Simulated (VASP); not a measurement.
**Run report: Al₃InSb₄, geometry relaxation (part 1 of 4)**

- system: Al₃InSb₄ (Cm, 8 atoms in the cell)
- method: Kohn-Sham DFT of a periodic cell, PBEsol, VASP PAW PBE potentials, recommended, no spin polarisation (VASP 6.6.1)

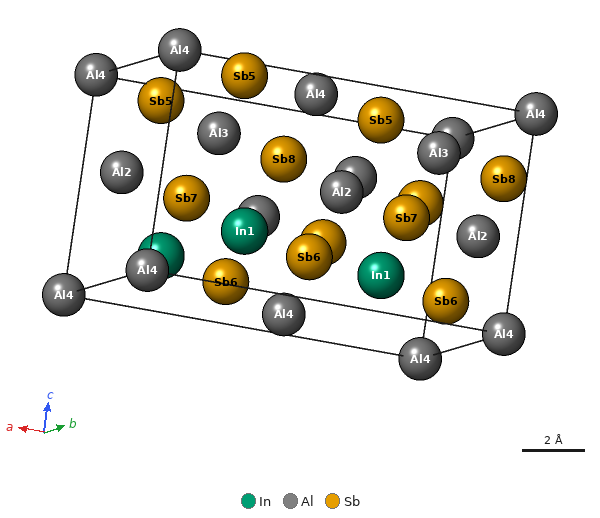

Figure 1. The structure as given in the input (spheres-only view of the cell 2 times as large as that of the calculation, set on its symmetry axes, seen at an oblique angle; atoms are numbered from 1 in the order of the input).

## INCAR
```
SYSTEM = Al3InSb4
  PREC = Accurate
  ENCUT = 200
  EDIFF = 1E-6
  ISMEAR = 0
  SIGMA = 0.02
  LREAL = .FALSE.
  LASPH = .TRUE.
  NELM = 80
  ALGO = Normal
  ISIF = 3
  LWAVE = .FALSE.
  LCHARG = .FALSE.
  GGA = PS
  IBRION = 2
  NSW = 60
  EDIFFG = -0.01
  KPAR = 2
```

## KPOINTS
```
Automatic mesh
0
G
  8 8 5
  0 0 0
```

## POSCAR
```
Al3InSb4
1.0
    0.0000000000     -3.1485435300     -3.1485435300
    3.1485435300      6.2970870600     -3.1485435300
    6.2970870600     -3.1485435300      3.1485435300
In Al Sb
1 3 4
Direct
    0.7500000000      0.5000000000      0.2500000000
    0.5000000000      0.0000000000      0.5000000000
    0.2500000000      0.5000000000      0.7500000000
    0.0000000000      0.0000000000      0.0000000000
    0.8125000000      0.6250000000      0.9375000000
    0.5625000000      0.1250000000      0.1875000000
    0.3125000000      0.6250000000      0.4375000000
    0.0625000000      0.1250000000      0.6875000000
```

Launch command:
```bash
cat potpaw_PBE.64/In_d/POTCAR potpaw_PBE.64/Al/POTCAR potpaw_PBE.64/Sb/POTCAR > POTCAR
mpirun -np 2 vasp_std > vasp.out
```

## OSZICAR
```
N       E                     dE             d eps       ncg     rms          rms(c)
DAV:   1     0.128879599696E+03    0.12888E+03   -0.95402E+03  5244   0.616E+02
DAV:   2    -0.262280182801E+02   -0.15511E+03   -0.15271E+03  5792   0.186E+02
DAV:   3    -0.343473028717E+02   -0.81193E+01   -0.80904E+01  6086   0.480E+01
DAV:   4    -0.344755566697E+02   -0.12825E+00   -0.12805E+00  6430   0.679E+00
DAV:   5    -0.344779295071E+02   -0.23728E-02   -0.23723E-02  6832   0.800E-01    0.802E+00
DAV:   6    -0.340687401641E+02    0.40919E+00   -0.61573E-01  5990   0.652E+00    0.476E+00
DAV:   7    -0.339561257757E+02    0.11261E+00   -0.43981E-01  5848   0.375E+00    0.989E-01
DAV:   8    -0.339523724227E+02    0.37534E-02   -0.46635E-02  5860   0.179E+00    0.512E-01
DAV:   9    -0.339532871952E+02   -0.91477E-03   -0.35364E-03  5428   0.456E-01    0.872E-02
DAV:  10    -0.339533235430E+02   -0.36348E-04   -0.27324E-04  6834   0.153E-01    0.866E-02
DAV:  11    -0.339533697460E+02   -0.46203E-04   -0.66042E-05  5236   0.415E-02    0.218E-02
DAV:  12    -0.339533728781E+02   -0.31321E-05   -0.84980E-06  6172   0.126E-02    0.129E-02
DAV:  13    -0.339533741812E+02   -0.13032E-05   -0.38154E-06  4522   0.851E-03    0.498E-03
DAV:  14    -0.339533740745E+02    0.10671E-06   -0.17799E-07  2850   0.219E-03
   1 F= -.33953374E+02 E0= -.33953374E+02  d E =-.339534E+02
       N       E                     dE             d eps       ncg     rms          rms(c)
DAV:   1    -0.354841442655E+02   -0.15308E+01   -0.37333E+01  6578   0.548E+01    0.699E+00
DAV:   2    -0.342979996959E+02    0.11861E+01   -0.32277E+00  6454   0.268E+01    0.267E+00
DAV:   3    -0.341043132317E+02    0.19369E+00   -0.71029E-01  6704   0.792E+00    0.139E+00
DAV:   4    -0.340995253691E+02    0.47879E-02   -0.24975E-02  5552   0.989E-01    0.117E+00
DAV:   5    -0.340935109266E+02    0.60144E-02   -0.77203E-03  5446   0.377E-01    0.357E-01
DAV:   6    -0.340927279853E+02    0.78294E-03   -0.21155E-03  6114   0.219E-01    0.135E-01
DAV:   7    -0.340927196213E+02    0.83640E-05   -0.17235E-04  6710   0.798E-02    0.308E-02
DAV:   8    -0.340927228445E+02   -0.32232E-05   -0.39417E-05  6044   0.434E-02    0.199E-02
DAV:   9    -0.340927224214E+02    0.42310E-06   -0.21873E-06  4804   0.980E-03
   2 F= -.34092722E+02 E0= -.34092722E+02  d E =-.139348E+00
       N       E                     dE             d eps       ncg     rms          rms(c)
DAV:   1    -0.342687851417E+02   -0.17606E+00   -0.39808E+00  6366   0.199E+01    0.201E+00
DAV:   2    -0.341573603716E+02    0.11142E+00   -0.25345E-01  6412   0.578E+00    0.876E-01
DAV:   3    -0.341337884225E+02    0.23572E-01   -0.85168E-02  6706   0.288E+00    0.344E-01
DAV:   4    -0.341332191300E+02    0.56929E-03   -0.28644E-03  5540   0.402E-01    0.282E-01
DAV:   5    -0.341326721347E+02    0.54700E-03   -0.60881E-04  5476   0.108E-01    0.105E-01
DAV:   6    -0.341325786058E+02    0.93529E-04   -0.16010E-04  6030   0.733E-02    0.349E-02
DAV:   7    -0.341325728499E+02    0.57559E-05   -0.11742E-05  6500   0.244E-02    0.130E-02
DAV:   8    -0.341325730091E+02   -0.15917E-06   -0.42200E-06  5502   0.135E-02
   3 F= -.34132573E+02 E0= -.34132573E+02  d E =-.179199E+00
       N       E                     dE             d eps       ncg     rms          rms(c)
DAV:   1    -0.341980439009E+02   -0.65471E-01   -0.17866E+00  4894   0.749E+00    0.729E-01
DAV:   2    -0.342041463605E+02   -0.61025E-02   -0.11467E-01  6102   0.192E+00    0.237E-01
DAV:   3    -0.342029369865E+02    0.12094E-02   -0.40815E-03  6452   0.396E-01    0.116E-01
DAV:   4    -0.342027756407E+02    0.16135E-03   -0.64653E-04  6172   0.134E-01    0.572E-02
DAV:   5    -0.342027288483E+02    0.46792E-04   -0.56544E-05  6512   0.708E-02    0.201E-02
DAV:   6    -0.342027244905E+02    0.43578E-05   -0.67847E-06  6138   0.142E-02    0.871E-03
DAV:   7    -0.342027238000E+02    0.69054E-06   -0.11338E-06  3264   0.736E-03
   4 F= -.34202724E+02 E0= -.34202724E+02  d E =-.701508E-01
       N       E                     dE             d eps       ncg     rms          rms(c)
DAV:   1    -0.342158111795E+02   -0.13087E-01   -0.10857E+00  4880   0.579E+00    0.550E-01
DAV:   2    -0.342195135261E+02   -0.37023E-02   -0.68699E-02  6040   0.146E+00    0.179E-01
DAV:   3    -0.342187999845E+02    0.71354E-03   -0.24218E-03  6378   0.304E-01    0.895E-02
DAV:   4    -0.342187062565E+02    0.93728E-04   -0.39705E-04  6154   0.105E-01    0.437E-02
DAV:   5    -0.342186795069E+02    0.26750E-04   -0.34141E-05  6396   0.540E-02    0.150E-02
DAV:   6    -0.342186767285E+02    0.27784E-05   -0.38558E-06  5904   0.107E-02    0.661E-03
DAV:   7    -0.342186762255E+02    0.50302E-06   -0.69047E-07  2970   0.571E-03
   5 F= -.34218676E+02 E0= -.34218676E+02  d E =-.861032E-01
       N       E                     dE             d eps       ncg     rms          rms(c)
DAV:   1    -0.342260379286E+02   -0.73612E-02   -0.21696E-01  5824   0.296E+00    0.296E-01
DAV:   2    -0.342248229405E+02    0.12150E-02   -0.85601E-03  6322   0.770E-01    0.122E-01
DAV:   3    -0.342244451476E+02    0.37779E-03   -0.10389E-03  6530   0.275E-01    0.493E-02
DAV:   4    -0.342244038574E+02    0.41290E-04   -0.89647E-05  6060   0.499E-02    0.335E-02
DAV:   5    -0.342243889877E+02    0.14870E-04   -0.17928E-05  6092   0.338E-02    0.997E-03
DAV:   6    -0.342243877006E+02    0.12871E-05   -0.31431E-06  4934   0.984E-03    0.492E-03
DAV:   7    -0.342243874696E+02    0.23101E-06   -0.39999E-07  2820   0.447E-03
   6 F= -.34224387E+02 E0= -.34224387E+02  d E =-.571124E-02
       N       E                     dE             d eps       ncg     rms          rms(c)
DAV:   1    -0.342258170035E+02   -0.14293E-02   -0.74357E-02  5844   0.173E+00    0.174E-01
DAV:   2    -0.342254020859E+02    0.41492E-03   -0.29480E-03  6338   0.450E-01    0.710E-02
DAV:   3    -0.342252720450E+02    0.13004E-03   -0.35486E-04  6530   0.160E-01    0.292E-02
DAV:   4    -0.342252570365E+02    0.15009E-04   -0.30533E-05  6046   0.291E-02    0.199E-02
DAV:   5    -0.342252510985E+02    0.59380E-05   -0.62838E-06  6028   0.201E-02    0.581E-03
DAV:   6    -0.342252504358E+02    0.66266E-06   -0.93661E-07  2884   0.577E-03
   7 F= -.34225250E+02 E0= -.34225250E+02  d E =-.657421E-02
       N       E                     dE             d eps       ncg     rms          rms(c)
DAV:   1    -0.342344101467E+02   -0.91590E-02   -0.45034E-01  6200   0.498E+00    0.549E-01
DAV:   2    -0.342278390974E+02    0.65710E-02   -0.23489E-02  6326   0.151E+00    0.226E-01
DAV:   3    -0.342263356251E+02    0.15035E-02   -0.49758E-03  6694   0.635E-01    0.948E-02
DAV:   4    -0.342262910171E+02    0.44608E-04   -0.21631E-04  5736   0.862E-02    0.703E-02
DAV:   5    -0.342262655951E+02    0.25422E-04   -0.54598E-05  6682   0.445E-02    0.177E-02
DAV:   6    -0.342262668217E+02   -0.12266E-05   -0.67340E-06  5830   0.145E-02    0.752E-03
DAV:   7    -0.342262673336E+02   -0.51191E-06   -0.51728E-07  2810   0.507E-03
   8 F= -.34226267E+02 E0= -.34226267E+02  d E =-.101690E-02
       N       E                     dE             d eps       ncg     rms          rms(c)
DAV:   1    -0.342278878459E+02   -0.16210E-02   -0.61805E-02  5890   0.188E+00    0.201E-01
DAV:   2    -0.342270312779E+02    0.85657E-03   -0.33767E-03  6254   0.555E-01    0.835E-02
DAV:   3    -0.342268197066E+02    0.21157E-03   -0.70521E-04  6696   0.239E-01    0.349E-02
DAV:   4    -0.342268100510E+02    0.96556E-05   -0.30632E-05  5726   0.327E-02    0.253E-02
DAV:   5    -0.342268026477E+02    0.74033E-05   -0.77109E-06  5934   0.171E-02    0.582E-03
DAV:   6    -0.342268019270E+02    0.72075E-06   -0.78435E-07  2784   0.576E-03
   9 F= -.34226802E+02 E0= -.34226802E+02  d E =-.155149E-02
       N       E                     dE             d eps       ncg     rms          rms(c)
DAV:   1    -0.342270781653E+02   -0.27552E-03   -0.11429E-02  4912   0.584E-01    0.528E-02
DAV:   2    -0.342270808945E+02   -0.27292E-05   -0.50033E-04  6422   0.141E-01    0.228E-02
DAV:   3    -0.342270654282E+02    0.15466E-04   -0.40314E-05  6402   0.482E-02    0.116E-02
DAV:   4    -0.342270626400E+02    0.27882E-05   -0.59549E-06  6636   0.138E-02    0.580E-03
DAV:   5    -0.342270619316E+02    0.70835E-06   -0.68207E-07  2776   0.754E-03
  10 F= -.34227062E+02 E0= -.34227062E+02  d E =-.260005E-03
       N       E                     dE             d eps       ncg     rms          rms(c)
DAV:   1    -0.342271205945E+02   -0.57954E-04   -0.56117E-03  4960   0.408E-01    0.367E-02
DAV:   2    -0.342271225439E+02   -0.19494E-05   -0.24462E-04  6454   0.977E-02    0.156E-02
DAV:   3    -0.342271150312E+02    0.75127E-05   -0.19058E-05  6110   0.331E-02    0.811E-03
DAV:   4    -0.342271134788E+02    0.15524E-05   -0.26604E-06  4312   0.995E-03    0.364E-03
DAV:   5    -0.342271130785E+02    0.40027E-06   -0.88953E-07  3226   0.587E-03
  11 F= -.34227113E+02 E0= -.34227113E+02  d E =-.311152E-03
       N       E                     dE             d eps       ncg     rms          rms(c)
DAV:   1    -0.342272892724E+02   -0.17579E-03   -0.13917E-02  4922   0.587E-01    0.450E-02
DAV:   2    -0.342272928380E+02   -0.35656E-05   -0.46093E-04  6498   0.143E-01    0.213E-02
DAV:   3    -0.342272769054E+02    0.15933E-04   -0.31130E-05  6842   0.403E-02    0.117E-02
DAV:   4    -0.342272742939E+02    0.26115E-05   -0.87833E-06  6702   0.179E-02    0.467E-03
DAV:   5    -0.342272743476E+02   -0.53734E-07   -0.77294E-07  2772   0.562E-03
  12 F= -.34227274E+02 E0= -.34227274E+02  d E =-.161269E-03
       N       E                     dE             d eps       ncg     rms          rms(c)
DAV:   1    -0.342272902636E+02   -0.15970E-04   -0.22060E-03  4972   0.234E-01    0.180E-02
DAV:   2    -0.342272909630E+02   -0.69939E-06   -0.72152E-05  6482   0.557E-02    0.817E-03
DAV:   3    -0.342272884919E+02    0.24711E-05   -0.47358E-06  5336   0.162E-02    0.449E-03
DAV:   4    -0.342272881521E+02    0.33981E-06   -0.14841E-06  2760   0.800E-03
  13 F= -.34227288E+02 E0= -.34227288E+02  d E =-.175074E-03
       N       E                     dE             d eps       ncg     rms          rms(c)
DAV:   1    -0.342273972331E+02   -0.10874E-03   -0.13593E-02  4898   0.532E-01    0.216E-02
DAV:   2    -0.342274201379E+02   -0.22905E-04   -0.26298E-04  6518   0.962E-02    0.808E-03
DAV:   3    -0.342274193829E+02    0.75502E-06   -0.69167E-06  5588   0.167E-02
  14 F= -.34227419E+02 E0= -.34227419E+02  d E =-.131231E-03
       N       E                     dE             d eps       ncg     rms          rms(c)
DAV:   1    -0.342274310146E+02   -0.10877E-04   -0.56998E-02  4914   0.109E+00    0.437E-02
DAV:   2    -0.342275232075E+02   -0.92193E-04   -0.10806E-03  6504   0.195E-01    0.169E-02
DAV:   3    -0.342275201376E+02    0.30699E-05   -0.29205E-05  6232   0.332E-02    0.145E-02
DAV:   4    -0.342275188728E+02    0.12649E-05   -0.37466E-06  5306   0.116E-02    0.488E-03
DAV:   5    -0.342275188643E+02    0.85365E-08   -0.98718E-07  2818   0.605E-03
  15 F= -.34227519E+02 E0= -.34227519E+02  d E =-.230712E-03
       N       E                     dE             d eps       ncg     rms          rms(c)
DAV:   1    -0.342275287712E+02   -0.98984E-05   -0.50677E-02  5048   0.925E-01    0.495E-02
DAV:   2    -0.342276189472E+02   -0.90176E-04   -0.10107E-03  6442   0.184E-01    0.206E-02
DAV:   3    -0.342276125339E+02    0.64133E-05   -0.36107E-05  6108   0.405E-02    0.181E-02
DAV:   4    -0.342276096787E+02    0.28552E-05   -0.60163E-06  4280   0.222E-02    0.764E-03
DAV:   5    -0.342276087148E+02    0.96392E-06   -0.21068E-06  4064   0.122E-02
  16 F= -.34227609E+02 E0= -.34227609E+02  d E =-.898505E-04
       N       E                     dE             d eps       ncg     rms          rms(c)
DAV:   1    -0.342275929728E+02    0.16706E-04   -0.18155E-02  5050   0.553E-01    0.295E-02
DAV:   2    -0.342276248080E+02   -0.31835E-04   -0.35774E-04  6444   0.110E-01    0.116E-02
DAV:   3    -0.342276224455E+02    0.23625E-05   -0.12546E-05  4888   0.244E-02    0.103E-02
DAV:   4    -0.342276213726E+02    0.10728E-05   -0.23958E-06  3532   0.133E-02    0.457E-03
DAV:   5    -0.342276209466E+02    0.42604E-06   -0.78819E-07  2686   0.740E-03
  17 F= -.34227621E+02 E0= -.34227621E+02  d E =-.102082E-03
```

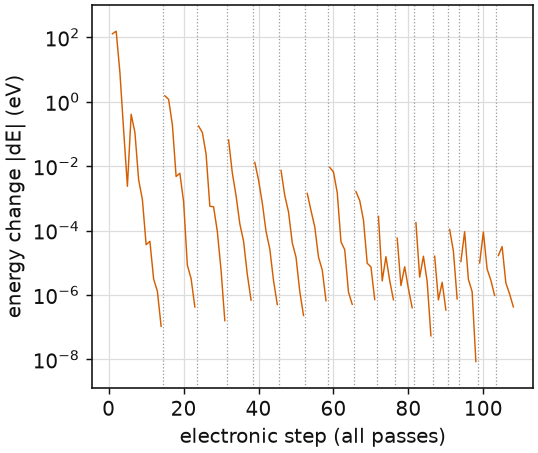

Figure 2. Convergence of the self-consistent field: energy change |dE| against the electronic step. Each stretch between dotted lines is the SCF of one geometry step of a relaxation. The 17 ionic steps take 3 to 14 electronic steps each. The density is held fixed in the first few steps, and dE rises again when its update begins.

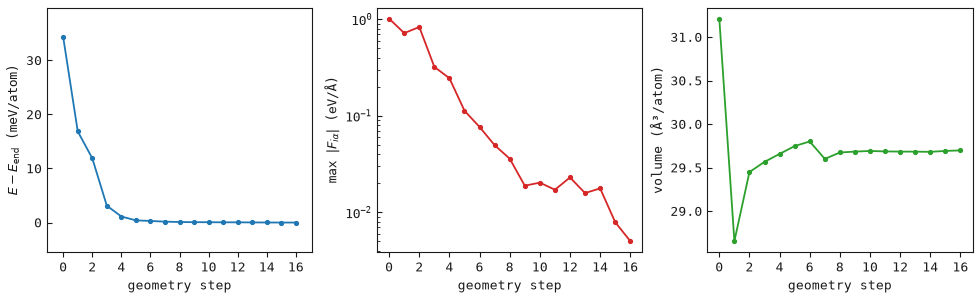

Figure 3. Progress of the relaxation, step by step (steps are counted from 0).

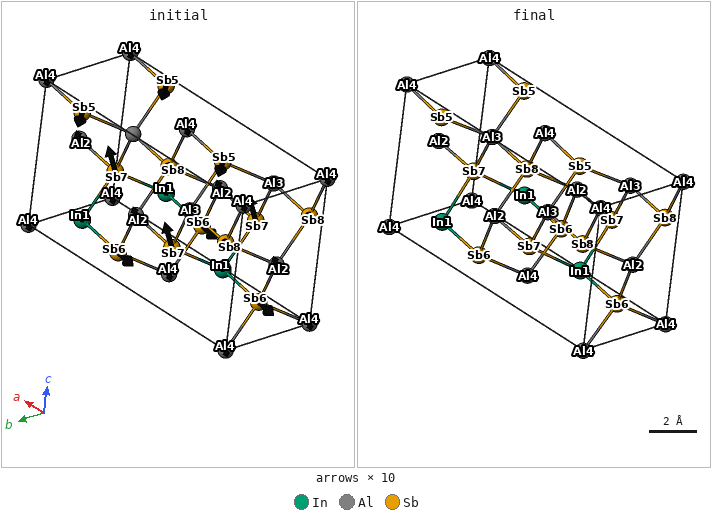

Figure 4. Before (left) and after (right) the relaxation, at one scale (ball-and-stick view of the cell 2 times as large as that of the calculation, set on its symmetry axes, seen at an oblique angle). The black arrows give the displacements (without the part carried along by the change of the cell), magnified 10 times. The largest moves relative to the cell, 0.12 Å, are those of Sb6 and Sb7. By element the largest moves are Sb 0.12 Å, Al 0.04 Å, In 0.01 Å. The volume changes by −4.9 %, with a 14.768 → 14.523 Å (−1.7 %), b 4.453 → 4.381 Å (−1.6 %), c 7.712 → 7.584 Å (−1.7 %). Distances before and after: Al3–Sb7 2.727 → 2.626 Å, Al2–Sb7 2.727 → 2.640 Å, Al3–Sb8 2.727 → 2.650 Å, Al2–Sb6 2.727 → 2.662 Å. Among the angles that change: Sb7–In1–Sb7 109.5° → 105.0°, In1–Sb7–In1 109.5° → 105.0°, Al2–Sb7–Al3 109.5° → 113.1°. The space group stays Cm (No. 8). The energy falls by 34.3 meV per atom in 16 geometry steps. Largest force component: 1 eV/Å at the start, 0.005 eV/Å at the end. (Atoms are counted from 1 in the order of the input.)

## Parts of OUTCAR
```
SYSTEM = Al3InSb4
   PREC = Accurate
   ENCUT = 200
   EDIFF = 1E-6
   ISMEAR = 0
   LREAL = .FALSE.
   LASPH = .TRUE.
   NELM = 80
   ISIF = 3
   GGA = PS
   IBRION = 2
   NSW = 60
   EDIFFG = -0.01

 ion  position               nearest neighbor table
   1  0.750  0.500  0.250-   7 2.73   5 2.73   6 2.73   7 2.73
   2  0.500  0.000  0.500-   8 2.73   6 2.73   7 2.73   8 2.73
   3  0.250  0.500  0.750-   5 2.73   5 2.73   7 2.73   8 2.73
   4  0.000  0.000  0.000-   6 2.73   5 2.73   6 2.73   8 2.73
   5  0.812  0.625  0.938-   3 2.73   1 2.73   4 2.73   3 2.73
   6  0.562  0.125  0.188-   4 2.73   2 2.73   1 2.73   4 2.73
   7  0.312  0.625  0.438-   1 2.73   2 2.73   3 2.73   1 2.73
   8  0.062  0.125  0.688-   2 2.73   3 2.73   4 2.73   2 2.73

  LATTYP: Found a base centered monoclinic cell.
 ALAT       =    14.7679781936
 B/A-ratio  =     0.3015113446
 C/A-ratio  =     0.5222329679
 COS(beta)  =    -0.1740776560

  Lattice vectors:

 A1 = (   3.1485435300,   3.1485435300,  -6.2970870600)
 A2 = (   3.1485435300,   6.2970870600,  -3.1485435300)
 A3 = (   6.2970870600,  -3.1485435300,   3.1485435300)

Analysis of symmetry for initial positions (statically):
=====================================================================
 Subroutine PRICEL returns:
 Original cell was already a primitive cell.

 Routine SETGRP: Setting up the symmetry group for a
 base centered monoclinic supercell.

 Subroutine GETGRP returns: Found  2 space group operations
 (whereof  2 operations were pure point group operations)
 out of a pool of  4 trial point group operations.

The static configuration has the point symmetry C_1h.

Analysis of symmetry for dynamics (positions and initial velocities):
=====================================================================
 Subroutine PRICEL returns:
 Original cell was already a primitive cell.

 Routine SETGRP: Setting up the symmetry group for a
 base centered monoclinic supercell.

 Subroutine GETGRP returns: Found  2 space group operations
 (whereof  2 operations were pure point group operations)
 out of a pool of  4 trial point group operations.

The dynamic configuration has the point symmetry C_1h.

 Subroutine INISYM returns: Found  2 space group operations
 (whereof  2 operations are pure point group operations),
 and found     1 'primitive' translations

----------------------------------------------------------------------------------------

                                     Primitive cell

  volume of cell :     249.7003

  direct lattice vectors                    reciprocal lattice vectors
     0.000000000 -3.148543530 -3.148543530     0.039700896 -0.119102689 -0.198504481
     3.148543530  6.297087060 -3.148543530     0.079401792  0.079401792 -0.079401792
     6.297087060 -3.148543530  3.148543530     0.119102689 -0.039700896  0.039700896

  length of vectors
     4.452712962  7.712325081  7.712325081     0.234873670  0.137527939  0.131672977

  position of ions in fractional coordinates (direct lattice)
     0.750000000  0.500000000  0.250000000
     0.500000000  0.000000000  0.500000000
     0.250000000  0.500000000  0.750000000
     0.000000000  0.000000000  0.000000000
     0.812500000  0.625000000  0.937500000
     0.562500000  0.125000000  0.187500000
     0.312500000  0.625000000  0.437500000
     0.062500000  0.125000000  0.687500000

  ion indices of the primitive-cell ions
   primitive index   ion index
                 1           1
                 2           2
                 3           3
                 4           4
                 5           5
                 6           6
                 7           7
                 8           8

----------------------------------------------------------------------------------------

 KPOINTS: Automatic mesh

Automatic generation of k-mesh.
 Grid dimensions read from file:
 generate k-points for:    8    8    5

 Generating k-lattice:
```

(Continued in part 2 of 4.)

Time and hardware: the PBEsol cell relaxation behind this (8 atoms in its input) took 4.2 min of wall time on 2 MPI ranks of AMD EPYC 9R45 (Zen 5). The host was shared with other jobs, which can slow a run.

A second look at the settings:

A setting needs another look in the VASP run above. ENCUT = 200 eV lies below the default cutoff (ENMAX) of the In_d potential. An incomplete basis shows most in the stress, where it acts as a false pressure (Pulay stress), and so also in a relaxed cell. The usual choice for stresses is about 1.3 times the largest ENMAX.

So the calculation was run again with this line in the INCAR, all else as before:

```
ENCUT = 320
```

|  | first run | second run |
| --- | --- | --- |
| relaxed volume per atom (Å³) | 29.70 | 30.51 |
| relaxed length of the first cell vector (Å) | 4.381 | 4.420 |
| relaxed length of the second cell vector (Å) | 7.585 | 7.654 |
| relaxed length of the third cell vector (Å) | 7.584 | 7.653 |

With the change the relaxed volume per atom grows by 0.81 Å³ (2.7 %). As far as this setting goes, the second run's values are the better ones. The other settings and the input cell are as before, and weren't tested.

Both runs used VASP 6.6.1, the later one in a build with local bug fixes that don't change this comparison. The second took 17 min on one core of an Intel Xeon 6975P-C, on a shared host.
